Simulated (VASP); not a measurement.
Geometry relaxation, with input and output: GeSi3 (part 4 of 4)

The same run, continued: GeSi3 (8 atoms in the cell); Kohn-Sham DFT of a periodic cell, PBE, VASP PAW PBE potentials, recommended, no spin polarisation (VASP 6.6.1); cutoff 520 eV, 6×6×6 k-mesh, Gaussian smearing of 0.15 eV. The structure was built on a prototype by a generator; it need not be a known phase.

Geometry of the input (Å; fractional positions):
```
-2.6525  2.7768  5.5697
2.8994  -2.8197  5.7146
2.6191  2.7864  -5.5912
Si 0.4982  0.5001  0.0067
Si 0.6446  0.6407  0.5312
Si 0.1184  0.1197  0.5089
Si 0.2599  0.7799  0.5159
Si 0.8865  0.3817  0.9885
Si 0.3830  0.8873  0.0107
Ge 0.9924  0.0083  0.9955
Ge 0.7275  0.2423  0.4766
```

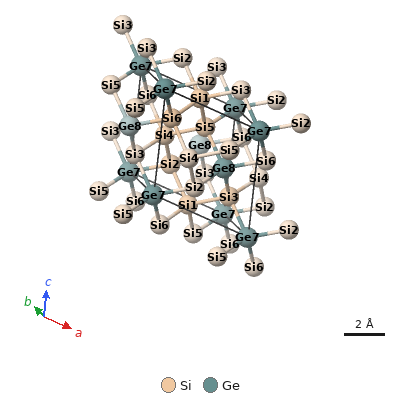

*The geometry at step 13, counting from 0 (ball-and-stick view of the reduced cell, seen slightly off an axis; neighbours outside the cell are drawn fainter; atoms are numbered from 1 in the order of the input).*

Trajectory as extended XYZ, continued
```
8
Lattice="-2.7681 2.7663 5.5356 2.7666 -2.7688 5.5361 2.7664 2.7672 -5.5379" Properties=species:S:1:pos:R:3:forces:R:3 step=11 energy=-41.48581
Si    0.0270    0.0018    5.5555    0.0556   0.0006   0.0858
Si    1.4187    1.3358    4.1754   -0.0103   0.0043   0.0294
Si    1.4249    1.4291   -1.3652   -0.0827  -0.0344   0.0202
Si    2.7921   -0.0130    2.7937    0.0066   0.0116   0.0359
Si   -1.3151    1.3720    6.9549   -0.0225  -0.0092  -0.1131
Si    4.1184    1.3705    1.4066    0.0530   0.0381  -0.0704
Ge    0.0390    0.0040    0.0269   -0.0367  -0.0197   0.0015
Ge    0.0200    2.7504    2.7901    0.0369   0.0088   0.0106
8
Lattice="-2.7615 2.7669 5.5338 2.7668 -2.7638 5.5349 2.7643 2.7667 -5.5333" Properties=species:S:1:pos:R:3:forces:R:3 step=12 energy=-41.48741
Si    0.0350    0.0011    5.5596   -0.0066   0.0059  -0.0093
Si    1.4197    1.3377    4.1740    0.0061  -0.0043   0.0610
Si    1.4201    1.4280   -1.3601   -0.0354   0.0048   0.0340
Si    2.7919   -0.0100    2.7931    0.0080   0.0076  -0.0153
Si   -1.3113    1.3755    6.9429    0.0129   0.0145   0.0064
Si    4.1253    1.3774    1.4113    0.0458   0.0071   0.0024
Ge    0.0340    0.0032    0.0245   -0.0248  -0.0311  -0.0096
Ge    0.0277    2.7559    2.7957   -0.0059  -0.0045  -0.0695
8
Lattice="-2.7619 2.7669 5.5339 2.7668 -2.7641 5.5349 2.7645 2.7668 -5.5335" Properties=species:S:1:pos:R:3:forces:R:3 step=13 energy=-41.48742
Si    0.0346    0.0011    5.5594   -0.0026   0.0036  -0.0064
Si    1.4197    1.3376    4.1740    0.0060  -0.0038   0.0599
Si    1.4204    1.4281   -1.3604   -0.0375   0.0027   0.0336
Si    2.7919   -0.0102    2.7931    0.0080   0.0065  -0.0139
Si   -1.3115    1.3753    6.9436    0.0117   0.0146  -0.0009
Si    4.1250    1.3771    1.4110    0.0487   0.0068  -0.0006
Ge    0.0343    0.0033    0.0246   -0.0388  -0.0342  -0.0166
Ge    0.0273    2.7557    2.7954    0.0045   0.0039  -0.0551
8
Lattice="-2.7642 2.7664 5.5292 2.7654 -2.7666 5.5298 2.7621 2.7645 -5.5303" Properties=species:S:1:pos:R:3:forces:R:3 step=14 energy=-41.48794
Si    0.0343   -0.0015    5.5562   -0.0188  -0.0040  -0.0072
Si    1.4157    1.3339    4.1723   -0.0155  -0.0174  -0.0191
Si    1.4147    1.4261   -1.3569   -0.0076  -0.0103  -0.0229
Si    2.7892   -0.0132    2.7883    0.0146   0.0274   0.0142
Si   -1.3141    1.3752    6.9337    0.0129   0.0104   0.0127
Si    4.1257    1.3740    1.4087   -0.0012  -0.0119  -0.0045
Ge    0.0302    0.0009    0.0228    0.0139  -0.0058   0.0236
Ge    0.0256    2.7553    2.7908    0.0017   0.0115   0.0032
8
Lattice="-2.7636 2.7666 5.5304 2.7658 -2.7659 5.5312 2.7627 2.7651 -5.5312" Properties=species:S:1:pos:R:3:forces:R:3 step=15 energy=-41.48800
Si    0.0344   -0.0008    5.5571   -0.0135   0.0002  -0.0063
Si    1.4168    1.3349    4.1728   -0.0117  -0.0154   0.0047
Si    1.4163    1.4267   -1.3579   -0.0167  -0.0080  -0.0083
Si    2.7900   -0.0124    2.7896    0.0165   0.0232   0.0085
Si   -1.3134    1.3752    6.9364    0.0153   0.0108   0.0128
Si    4.1255    1.3748    1.4093    0.0139  -0.0066  -0.0009
Ge    0.0313    0.0016    0.0233   -0.0162  -0.0235   0.0078
Ge    0.0261    2.7554    2.7921    0.0124   0.0192  -0.0183
```

Key numbers

```json
{"quantity": "outcome", "value": "converged"}
{"quantity": "space group (tolerance 0.01 Å)", "value": "P1 (1)"}
{"quantity": "electrons treated", "value": "52"}
{"quantity": "free energy", "value": "−41.4880 eV"}
{"quantity": "gap on the k-point mesh", "value": "0.59 eV"}
{"quantity": "pressure", "value": "−0.02 GPa"}
{"quantity": "final volume", "value": "169.15 Å³"}
{"quantity": "largest force (length of the vector) at the end", "value": "0.030 eV/Å"}
{"quantity": "final cell", "value": "a = 6.773 Å, b = 6.775 Å, c = 6.773 Å, α = 131.83°, β = 131.80°, γ = 70.53°"}
{"quantity": "wall time", "value": "11 min (CPU time 86 min)"}
{"quantity": "peak memory", "value": "0.53 GiB"}
```

Hardware: 8 MPI ranks of Intel Xeon Platinum 8488C (Sapphire Rapids). The host was shared with other jobs.

A second look at the settings:

The output of the VASP run above holds a warning:

```
You have a (more or less) 'small supercell' and for smaller cells
it is recommended to use the reciprocal-space projection scheme!
The real-space optimization is not efficient for small cells and it
is also less accurate ...
Therefore, set LREAL=.FALSE. in the INCAR file.
```

LREAL = Auto evaluates the projectors on a real-space grid. That approximation is meant to save time in large cells, and LREAL = .FALSE. avoids its error.

The run was repeated with this line in the INCAR, and nothing else changed:

```
LREAL = .FALSE.
```

The warning no longer appears.

|  | first run | second run |
| --- | --- | --- |
| energy per atom, σ → 0 (eV) | -5.1860 | -5.1857 |
| relaxed volume per atom (Å³) | 21.14 | 21.12 |
| relaxed length of the first cell vector (Å) | 6.773 | 6.770 |
| relaxed length of the second cell vector (Å) | 6.775 | 6.772 |
| relaxed length of the third cell vector (Å) | 6.773 | 6.769 |
| gap on the k mesh (eV) | 0.59 | 0.58 |

Here the values hardly move, which could only be known by checking.

Both runs used VASP 6.6.1, the later one in a build with local bug fixes. The second took 60 min on one core of an Intel Xeon Platinum 8375C, on a shared host.

Command line:

```sh
cat potpaw_PBE.64/Si/POTCAR potpaw_PBE.64/Ge_d/POTCAR > POTCAR
mpirun -np 8 vasp_std > vasp.out
```
